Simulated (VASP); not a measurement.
## Geometry relaxation of SiB (part 5 of 7)

SiB (P1, 8 atoms in the cell); Kohn-Sham DFT of a periodic cell, PBE, VASP PAW PBE potentials, recommended, no spin polarisation (VASP 6.6.1); cutoff 520 eV, 8×8×3 k-mesh, Gaussian smearing of 0.15 eV. The structure was built on a prototype by a generator; it need not be a known phase.

Geometry of the input (Å; fractional positions):
```
3.3679  -0.0336  0.0049
-1.7131  2.9414  0.0064
0.0135  0.0283  9.4788
Si 0.8910  0.9747  0.1631
Si 0.9347  0.9583  0.8698
Si 0.3238  0.6861  0.3546
Si 0.4247  0.7620  0.6500
B  0.6742  0.2543  0.4123
B  0.6828  0.3491  0.5922
B  0.3553  0.6750  0.1002
B  0.3088  0.6306  0.9030
```

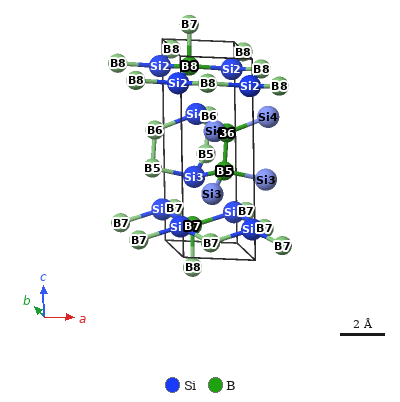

**Figure 1.** The geometry at step 11, counting from 0 (ball-and-stick view of the cell of the calculation, seen slightly off an axis; neighbours outside the cell are drawn fainter; atoms are numbered from 1 in the order of the input).

Parts of OUTCAR, continued
```
 -----------------------------------------------------------------------------------
      2.96729      0.21356      0.78658         0.004309     -0.001573      0.005298
      0.17268      2.70239      8.45738         0.010074     -0.004313     -0.007837
     -0.23708      1.76829      3.51536        -0.010494      0.000407      0.004942
     -0.41381      2.59008      6.09893        -0.007416      0.008489     -0.014846
      1.55587      0.76102      3.86511        -0.006218      0.008098     -0.008796
      1.23430      1.62535      5.33690        -0.006350     -0.002538     -0.005657
     -0.45821      2.19377      1.37223        -0.001027      0.002584      0.030375
     -1.47832      1.75606      9.31509         0.017121     -0.011155     -0.003478
 -----------------------------------------------------------------------------------
    total drift:                               -0.008601     -0.017403     -0.012167

  FREE ENERGIE OF THE ION-ELECTRON SYSTEM (eV)
  ---------------------------------------------------
  free  energy   TOTEN  =       -46.1804235114 eV

  energy  without entropy=      -46.1690538264  energy(sigma->0) =      -46.17473867

--------------------------------------- Ionic step       79  -------------------------------------------

 number of electron      28.0000000 magnetization

 Free energy of the ion-electron system (eV)
  ---------------------------------------------------
  ext. energy  EPLUGINS =         0.00000000
  ---------------------------------------------------
  free energy    TOTEN  =       -46.18049311 eV

  energy without entropy =      -46.16914019  energy(sigma->0) =      -46.17481665

 E-fermi :   7.2300     XC(G=0): -10.6753

 val. band max:        7.2055384978   @ k =  -0.0000   0.1250  -0.0000
 cond. band min:       7.2734058709   @ k =  -0.1250   0.1250   0.0000
 fundamental gap:      0.0678673731
 Fermi energy:         7.2300213346

 k-point     1 :       0.0000    0.0000    0.0000
  band No.  band energies     occupation
      1      -6.8708      2.00000
      2      -5.9930      2.00000
      3      -4.1740      2.00000
      4      -1.0704      2.00000
      5      -0.0835      2.00000
      6       4.6159      2.00000
      7       4.9306      2.00000
      8       5.3857      2.00000
      9       5.6548      2.00000
     10       5.9951      2.00000
     11       6.0564      2.00000
     12       6.2529      2.00000
     13       6.9116      1.99732
     14       7.5504      0.00252
     15       7.9062      0.00000
     16      10.0680      0.00000
     17      10.2606      0.00000
     18      10.6362      0.00000
     19      11.0716      0.00000

 k-point     2 :       0.1250    0.0000   -0.0000
  band No.  band energies     occupation
      1      -6.6402      2.00000
      2      -5.7931      2.00000
      3      -3.9096      2.00000
      4      -1.0071      2.00000
      5       0.2727      2.00000
      6       3.6552      2.00000
      7       3.9781      2.00000
      8       4.7027      2.00000
      9       5.1050      2.00000
     10       5.6231      2.00000
     11       5.7556      2.00000
     12       5.9604      2.00000
     13       6.7308      2.00000
     14       7.0692      1.87048
     15       7.5762      0.00110
     16       9.9909      0.00000
     17      10.4111      0.00000
     18      11.0175      0.00000
     19      11.4053      0.00000

 k-point     3 :       0.2500    0.0000   -0.0000
  band No.  band energies     occupation
      1      -5.9610      2.00000
      2      -5.2016      2.00000
      3      -3.1360      2.00000
      4      -0.7037      2.00000
      5       1.0167      2.00000
      6       1.4768      2.00000
      7       2.1224      2.00000
      8       3.8338      2.00000
      9       4.3963      2.00000
     10       4.6576      2.00000
     11       4.8757      2.00000
     12       5.1363      2.00000
     13       5.4759      2.00000
     14       6.2769      2.00000
     15       7.5515      0.00244
     16       9.4938      0.00000
     17      10.0964      0.00000
     18      10.6546      0.00000
     19      11.0332      0.00000

 k-point     4 :       0.3750    0.0000   -0.0000
  band No.  band energies     occupation
      1      -4.8981      2.00000
      2      -4.2912      2.00000
      3      -1.9476      2.00000
      4      -0.6746      2.00000
      5      -0.4783      2.00000
      6       0.1728      2.00000
      7       2.2573      2.00000
      8       2.6656      2.00000
      9       3.2350      2.00000
     10       3.6794      2.00000
     11       4.1084      2.00000
     12       4.6401      2.00000
     13       4.8581      2.00000
     14       5.7751      2.00000
     15       7.1948      1.26037
     16       8.7861      0.00000
     17       9.7841      0.00000
     18      10.1075      0.00000
     19      10.6423      0.00000

 k-point     5 :       0.5000    0.0000   -0.0000
  band No.  band energies     occupation
      1      -3.9721      2.00000
      2      -3.6871      2.00000
      3      -1.7895      2.00000
      4      -1.6399      2.00000
      5      -0.4655      2.00000
      6      -0.1493      2.00000
      7       1.7737      2.00000
      8       1.9204      2.00000
      9       3.2770      2.00000
     10       3.5531      2.00000
     11       4.2168      2.00000
     12       4.5256      2.00000
     13       4.6329      2.00000
     14       5.1225      2.00000
     15       7.0154      1.95693
     16       8.3519      0.00000
     17       9.6696      0.00000
     18       9.8523      0.00000
     19      10.3396      0.00000

 [... the levels of 18 k-points are left out ...]

 k-point    24 :       0.2500    0.3750   -0.0000
  band No.  band energies     occupation
      1      -3.0815      2.00000
      2      -2.6929      2.00000
      3      -2.3687      2.00000
      4      -2.0482      2.00000
      5      -0.5389      2.00000
      6       0.2284      2.00000
      7       1.1037      2.00000
      8       1.4648      2.00000
      9       2.1414      2.00000
     10       2.3587      2.00000
     11       3.1947      2.00000
     12       3.8634      2.00000
     13       4.6365      2.00000
     14       5.8479      2.00000
     15       7.7622      0.00000
     16       8.6465      0.00000
     17      10.2787      0.00000
     18      10.9145      0.00000
     19      11.8366      0.00000

 [... further k-points ...]

------------------------ aborting loop because EDIFF is reached ----------------------------------------

  FORCE on cell =-STRESS in cart. coord.  units (eV):
  Direction    XX          YY          ZZ          XY          YZ          ZX
  --------------------------------------------------------------------------------------
  -------------------------------------------------------------------------------------
  Total        0.0921187      0.0885279      0.0411665      0.0114356     -0.0101061     -0.0480582
  in kB        1.5205113      1.4612416      0.6794939      0.1887557     -0.1668114     -0.7932486
  external PRESSURE =       1.2204156 kB  Pullay stress =       0.0000000 kB

 VOLUME and BASIS-vectors are now :
 -----------------------------------------------------------------------------
  energy-cutoff  :      520.00
  volume of cell :       97.07
      direct lattice vectors                 reciprocal lattice vectors
     3.404852264  0.000910584 -0.430939254     0.297790844  0.171778384  0.032696598
    -1.744467575  2.968828388  0.290731423    -0.001032602  0.336955690 -0.007446595
    -1.193573721  0.211970178  9.757083240     0.013183240 -0.002453352  0.104155636

 POSITION                                       TOTAL-FORCE (eV/Angst)
 -----------------------------------------------------------------------------------
      2.96597      0.21207      0.78620         0.021336     -0.000591     -0.006653
      0.17160      2.69764      8.45497         0.012748      0.022327     -0.011515
     -0.23831      1.76822      3.51468        -0.003319     -0.010582      0.000375
     -0.41602      2.58968      6.09666         0.004947      0.005884      0.000532
      1.55438      0.76058      3.86312        -0.010751      0.011493      0.000265
      1.23239      1.62476      5.33510        -0.017392     -0.004508     -0.011596
     -0.45767      2.19198      1.37320        -0.016643      0.002284      0.019031
     -1.47833      1.75280      9.31237         0.009075     -0.026309      0.009561
 -----------------------------------------------------------------------------------
    total drift:                                0.003362      0.000043     -0.002514

  FREE ENERGIE OF THE ION-ELECTRON SYSTEM (eV)
  ---------------------------------------------------
  free  energy   TOTEN  =       -46.1804931109 eV

  energy  without entropy=      -46.1691401928  energy(sigma->0) =      -46.17481665

 reached required accuracy - stopping structural energy minimisation
```

CONTCAR
```
SiB
   1.00000000000000
     3.4048522643834138    0.0009105835966095   -0.4309392535991994
    -1.7444675746519300    2.9688283883890474    0.2907314230211423
    -1.1935737210886048    0.2119701781795719    9.7570832402115766
  Si              B
     4     4
Direct
     0.9453734125681483    0.0625407117266937    0.1204677946028257
     0.7909474580542749    0.8458483162049321    0.8762768252344304
     0.3476941584730308    0.5698838917783358    0.3585945186614407
     0.5203046371202242    0.8276363834893818    0.6231631665185074
     0.7198423819653058    0.2259080364553038    0.4209920541410541
     0.8205326816018126    0.5064718839630981    0.5679410998881468
     0.2851440173561213    0.7288458062164144    0.1316147980020197
     0.1653423728610889    0.5227966401658283    0.9461463529515730

  0.00000000E+00  0.00000000E+00  0.00000000E+00
  0.00000000E+00  0.00000000E+00  0.00000000E+00
  0.00000000E+00  0.00000000E+00  0.00000000E+00
  0.00000000E+00  0.00000000E+00  0.00000000E+00
  0.00000000E+00  0.00000000E+00  0.00000000E+00
  0.00000000E+00  0.00000000E+00  0.00000000E+00
  0.00000000E+00  0.00000000E+00  0.00000000E+00
  0.00000000E+00  0.00000000E+00  0.00000000E+00
```

Trajectory as extended XYZ (Å, eV, eV/Å), 50 of the 79 frames kept, from step=0 to step=78
```
8
Lattice="3.3679 -0.0336 0.0049 -1.7131 2.9414 0.0064 0.0135 0.0283 9.4788" Properties=species:S:1:pos:R:3:forces:R:3 step=0 energy=-42.28603
Si    1.3332    2.8416    1.5565    7.8154   4.7122   1.9015
Si    1.5180    2.8119    8.2555    2.9068   0.9268  -0.2296
Si   -0.0800    2.0173    3.3673   -0.0900  -4.7847  -1.2877
Si    0.1340    2.2453    6.1680   -0.4112  -3.6592   0.9092
B     1.8406    0.7369    3.9127   -0.5268   4.3937   1.3191
B     1.7096    1.0206    5.6188    0.3497   3.9500  -0.5468
B     0.0415    1.9764    0.9562   -7.1920  -4.4040  -2.2847
B    -0.0281    1.8699    8.5645   -2.8520  -1.1348   0.2188
8
Lattice="3.4242 0.0448 0.0306 -1.6726 3.0032 0.0193 0.0876 0.1137 9.5880" Properties=species:S:1:pos:R:3:forces:R:3 step=2 energy=-44.65136
Si    3.2849    0.1069    1.6389    0.2621  -1.2107  -0.7285
Si    1.7375    3.0454    8.3848   -0.0241  -0.2077   0.1173
Si   -0.0200    2.0049    3.3928    1.4616   0.3753  -0.4361
Si    0.2214    2.2974    6.2759   -0.8351  -0.1344   0.2775
B     1.9177    0.9410    4.0089   -1.6390  -0.3520  -0.0666
B     1.8209    1.2368    5.6972    1.0204   0.3702   0.2964
B    -0.0675    1.9380    0.9293   -0.1874   1.2541   0.7678
B     0.0186    1.9787    8.6812   -0.0586  -0.0948  -0.2278
8
Lattice="3.4209 0.0402 0.0291 -1.6750 2.9996 0.0185 0.0832 0.1087 9.5816" Properties=species:S:1:pos:R:3:forces:R:3 step=3 energy=-44.66994
Si    3.2719    0.0961    1.6341    0.3860  -1.0914  -0.7319
Si    1.7249    3.0321    8.3773    0.0799  -0.1870   0.1082
Si   -0.0239    2.0050    3.3911    1.3978   0.2541  -0.4473
Si    0.2160    2.2939    6.2695   -0.8192  -0.2552   0.2948
B     1.9135    0.9296    4.0034   -1.6036  -0.2473  -0.0411
B     1.8148    1.2246    5.6927    0.9950   0.4948   0.2799
B    -0.0620    1.9390    0.9305   -0.2695   1.1444   0.7587
B     0.0156    1.9720    8.6742   -0.1664  -0.1124  -0.2212
8
Lattice="3.3710 0.0489 0.0126 -1.6428 2.9803 0.0284 0.0368 0.1147 9.4887" Properties=species:S:1:pos:R:3:forces:R:3 step=5 energy=-45.03075
Si    3.2374    0.0665    1.5722    0.2258  -0.1724  -0.6464
Si    1.6780    3.0201    8.2942   -0.3815  -0.0484   0.0083
Si    0.0192    1.9996    3.3405    0.5447  -0.5189  -0.0690
Si    0.1567    2.2702    6.2220   -0.4376   0.0944   0.1608
B     1.8056    0.9281    3.9561   -0.6361   0.3846  -0.1803
B     1.8036    1.2553    5.6403    0.5802   0.1036   0.2718
B    -0.0751    1.9715    0.9546   -0.2173   0.4197   0.5414
B    -0.0338    1.9627    8.5831    0.3217  -0.2627  -0.0867
8
Lattice="3.3492 0.0569 0.0057 -1.6251 2.9738 0.0338 0.0176 0.1218 9.4483" Properties=species:S:1:pos:R:3:forces:R:3 step=6 energy=-45.07437
Si    1.6060    3.0347    1.5796   -0.1322   0.2566  -0.5407
Si    1.6653    3.0252    8.2596   -0.7608   0.0373  -0.0593
Si    0.0435    1.9970    3.3171    0.1662  -0.5869   0.0633
Si    0.1322    2.2615    6.2040   -0.1556   0.3448   0.1331
B     1.7562    0.9366    3.9375   -0.1776   0.4215  -0.1570
B     1.8030    1.2804    5.6182    0.2785  -0.2161   0.2023
B    -0.0860    1.9866    0.9655    0.0705   0.0999   0.3798
B    -0.0555    1.9637    8.5441    0.7111  -0.3572  -0.0215
8
Lattice="3.3651 0.0293 -0.0027 -1.6572 2.9678 0.0562 -0.0081 0.1791 9.3958" Properties=species:S:1:pos:R:3:forces:R:3 step=8 energy=-45.16615
Si    1.5935    3.0104    1.5529   -0.1945   0.3015  -0.3625
Si    1.6019    3.0425    8.2264    0.2388  -0.4776  -0.0921
Si    0.0466    1.9772    3.3047   -0.2140  -0.1682   0.1983
Si    0.0789    2.2890    6.1936    0.3698   0.2248   0.0812
B     1.7143    0.9596    3.9111    0.2612   0.0520  -0.0268
B     1.8135    1.2966    5.6015   -0.3619  -0.1234   0.0360
B    -0.1135    1.9971    0.9984    0.1012   0.1116   0.0691
B    -0.0719    1.9864    8.5040   -0.2005   0.0793   0.0968
8
Lattice="3.4190 0.0125 -0.0046 -1.6987 2.9668 0.0863 -0.0153 0.2706 9.3930" Properties=species:S:1:pos:R:3:forces:R:3 step=10 energy=-45.22642
Si    3.2916    0.0607    1.4589    0.0825  -0.0910  -0.2963
Si    1.6148    3.0730    8.2444    0.1861  -0.0960  -0.0027
Si    0.0306    1.9824    3.3336   -0.0475   0.0989   0.2616
Si    0.0831    2.3585    6.2223    0.0745  -0.2636  -0.0905
B     1.7409    0.9962    3.9139    0.0997  -0.1393   0.0121
B     1.8175    1.3317    5.6169   -0.1138   0.4013   0.0118
B    -0.1220    2.0142    1.0313   -0.1606   0.5056  -0.0220
B    -0.0942    2.0628    8.5245   -0.1209  -0.4160   0.1260
8
Lattice="3.4226 0.0089 -0.0085 -1.7036 2.9602 0.1071 -0.0263 0.3296 9.3841" Properties=species:S:1:pos:R:3:forces:R:3 step=11 energy=-45.27553
Si    3.2926    0.0711    1.4235   -0.0007   0.1973  -0.2368
Si    1.6160    3.0952    8.2495   -0.1152  -0.0835   0.0273
Si    0.0203    1.9929    3.3599    0.0947   0.1482   0.2186
Si    0.0856    2.3863    6.2301   -0.0516  -0.1210  -0.1212
B     1.7449    1.0144    3.9126   -0.0302  -0.1810   0.0988
B     1.7993    1.3774    5.6206    0.0200   0.2633  -0.0367
B    -0.1311    2.0447    1.0486   -0.0930   0.2594  -0.1001
B    -0.1146    2.0911    8.5362    0.1760  -0.4827   0.1503
8
Lattice="3.4277 0.0006 -0.0193 -1.7135 2.9508 0.1497 -0.0572 0.4467 9.3695" Properties=species:S:1:pos:R:3:forces:R:3 step=13 energy=-45.34278
Si    3.2896    0.0977    1.3534   -0.1126   0.6385  -0.2149
Si    1.5994    3.1448    8.2616   -0.3974  -0.1353   0.0882
Si    0.0009    2.0200    3.4123    0.2987   0.2309   0.1564
Si    0.0781    2.4456    6.2455   -0.2822   0.1566  -0.1533
B     1.7432    1.0481    3.9129   -0.2069  -0.2192   0.2485
B     1.7617    1.4665    5.6262    0.2565  -0.0223  -0.1205
B    -0.1499    2.1001    1.0799   -0.0111  -0.1646  -0.2300
B    -0.1545    2.1453    8.5633    0.4551  -0.4847   0.2256
8
Lattice="3.4289 -0.0102 -0.0370 -1.7240 2.9484 0.1969 -0.1070 0.5677 9.3605" Properties=species:S:1:pos:R:3:forces:R:3 step=14 energy=-45.42978
Si    3.2770    0.1369    1.2812   -0.0517   0.7231  -0.2245
Si    1.5445    3.2074    8.2784   -0.1115  -0.3801   0.1741
Si   -0.0173    2.0602    3.4671    0.3047   0.2384   0.1506
Si    0.0459    2.5151    6.2614   -0.3766   0.3766  -0.2476
B     1.7226    1.0781    3.9188   -0.1694  -0.2193   0.3035
B     1.7201    1.5557    5.6281    0.3075  -0.2526  -0.1453
B    -0.1702    2.1475    1.1060   -0.0699  -0.3519  -0.2741
B    -0.1948    2.1969    8.5988    0.1668  -0.1342   0.2634
8
Lattice="3.4300 -0.0205 -0.0537 -1.7338 2.9461 0.2415 -0.1541 0.6823 9.3520" Properties=species:S:1:pos:R:3:forces:R:3 step=16 energy=-45.47403
Si    3.2656    0.1716    1.2147    0.0314   0.7931  -0.1688
Si    1.4928    3.2669    8.2932    0.1073  -0.5747   0.2100
Si   -0.0350    2.0996    3.5187    0.3270   0.2231   0.1277
Si    0.0155    2.5806    6.2762   -0.4570   0.5794  -0.3502
B     1.7031    1.1069    3.9237   -0.1701  -0.1909   0.3859
B     1.6804    1.6400    5.6310    0.3489  -0.4809  -0.1905
B    -0.1897    2.1919    1.1324   -0.1054  -0.6294  -0.2894
B    -0.2328    2.2471    8.6300   -0.0821   0.2802   0.2752
8
Lattice="3.4293 -0.0164 -0.0855 -1.7311 2.9594 0.3072 -0.2388 0.8430 9.3649" Properties=species:S:1:pos:R:3:forces:R:3 step=18 energy=-45.57007
Si    3.2483    0.2587    1.1252   -0.0519  -0.0604  -0.0187
Si    1.4214    3.3710    8.3390    0.0412  -0.1068   0.2985
Si   -0.0471    2.1776    3.5946   -0.0023   0.1412   0.0938
Si   -0.0457    2.7127    6.3022   -0.2730   0.4701  -0.4873
B     1.6647    1.1609    3.9478    0.1613  -0.1114   0.3429
B     1.6337    1.7551    5.6375    0.1848  -0.4304  -0.0999
B    -0.2088    2.2396    1.1607    0.0213  -0.2068  -0.0962
B    -0.3005    2.3547    8.7012   -0.0813   0.3044  -0.0331
8
Lattice="3.4211 -0.0105 -0.0900 -1.7222 2.9646 0.3061 -0.2487 0.8328 9.3802" Properties=species:S:1:pos:R:3:forces:R:3 step=19 energy=-45.60147
Si    3.2385    0.2633    1.1215   -0.0529  -0.0217  -0.0223
Si    1.4139    3.3697    8.3523   -0.0472   0.0101   0.2865
Si   -0.0477    2.1817    3.6001   -0.0235   0.1183   0.0945
Si   -0.0538    2.7207    6.3007   -0.1983   0.3732  -0.4596
B     1.6604    1.1598    3.9573    0.1695  -0.1438   0.2631
B     1.6289    1.7482    5.6410    0.1274  -0.2815  -0.0455
B    -0.2057    2.2408    1.1582    0.0202  -0.1988  -0.0837
B    -0.3081    2.3543    8.7132    0.0048   0.1442  -0.0330
8
Lattice="3.3930 0.0101 -0.1054 -1.6918 2.9824 0.3021 -0.2827 0.7974 9.4325" Properties=species:S:1:pos:R:3:forces:R:3 step=21 energy=-45.64965
Si    3.2049    0.2791    1.1088   -0.0723   0.0990  -0.0082
Si    1.3880    3.3651    8.3983   -0.3618   0.4186   0.2330
Si   -0.0495    2.1958    3.6191   -0.1049  -0.0008   0.0575
Si   -0.0812    2.7483    6.2953    0.0671  -0.0610  -0.3358
B     1.6455    1.1556    3.9897    0.1925  -0.2145  -0.0356
B     1.6121    1.7242    5.6529   -0.0650   0.3159   0.1504
B    -0.1951    2.2450    1.1495    0.0041  -0.1592  -0.0325
B    -0.3342    2.3531    8.7545    0.3403  -0.3979  -0.0288
8
Lattice="3.3844 0.0102 -0.1163 -1.6884 2.9899 0.2996 -0.3111 0.7716 9.4691" Properties=species:S:1:pos:R:3:forces:R:3 step=22 energy=-45.67638
Si    3.1899    0.2790    1.1011    0.0223   0.0127   0.0081
Si    1.3483    3.3590    8.4303   -0.0674   0.1402   0.1635
Si   -0.0635    2.1939    3.6313   -0.0123  -0.1348   0.0184
Si   -0.1037    2.7444    6.2935    0.1549  -0.0452  -0.2671
B     1.6374    1.1382    4.0029    0.0730  -0.1048  -0.0426
B     1.5918    1.7135    5.6680   -0.1201   0.3156   0.1067
B    -0.1979    2.2396    1.1452   -0.0933  -0.0160  -0.0051
B    -0.3518    2.3268    8.7827    0.0430  -0.1677   0.0180
```

(Continued in part 6 of 7.)

Time and hardware: the PBE cell relaxation behind this (8 atoms in its input) took 17 min on 2 MPI ranks of Intel Xeon Platinum 8488C (Sapphire Rapids). Command: `mpirun -np 2 vasp_std > vasp.out`. The host was shared, so the time is rough.

Checking the settings:

The output of the VASP run above holds a warning:

```
You have a (more or less) 'small supercell' and for smaller cells
it is recommended to use the reciprocal-space projection scheme!
The real-space optimization is not efficient for small cells and it
is also less accurate ...
Therefore, set LREAL=.FALSE. in the INCAR file.
```

LREAL = Auto evaluates the projectors on a real-space grid. That approximation is meant to save time in large cells, and LREAL = .FALSE. avoids its error.

So the calculation was run again with this line in the INCAR, all else as before:

```
LREAL = .FALSE.
```

The warning no longer appears.

|  | first run | second run |
| --- | --- | --- |
| energy per atom, σ → 0 (eV) | -5.7719 | -5.7716 |
| relaxed volume per atom (Å³) | 12.13 | 12.14 |

Here the values hardly move, which could only be known by checking.

Both runs used VASP 6.6.1, the later one in a build with local bug fixes. The second took 53 min on one core of an Intel Xeon Platinum 8375C, on a shared host.
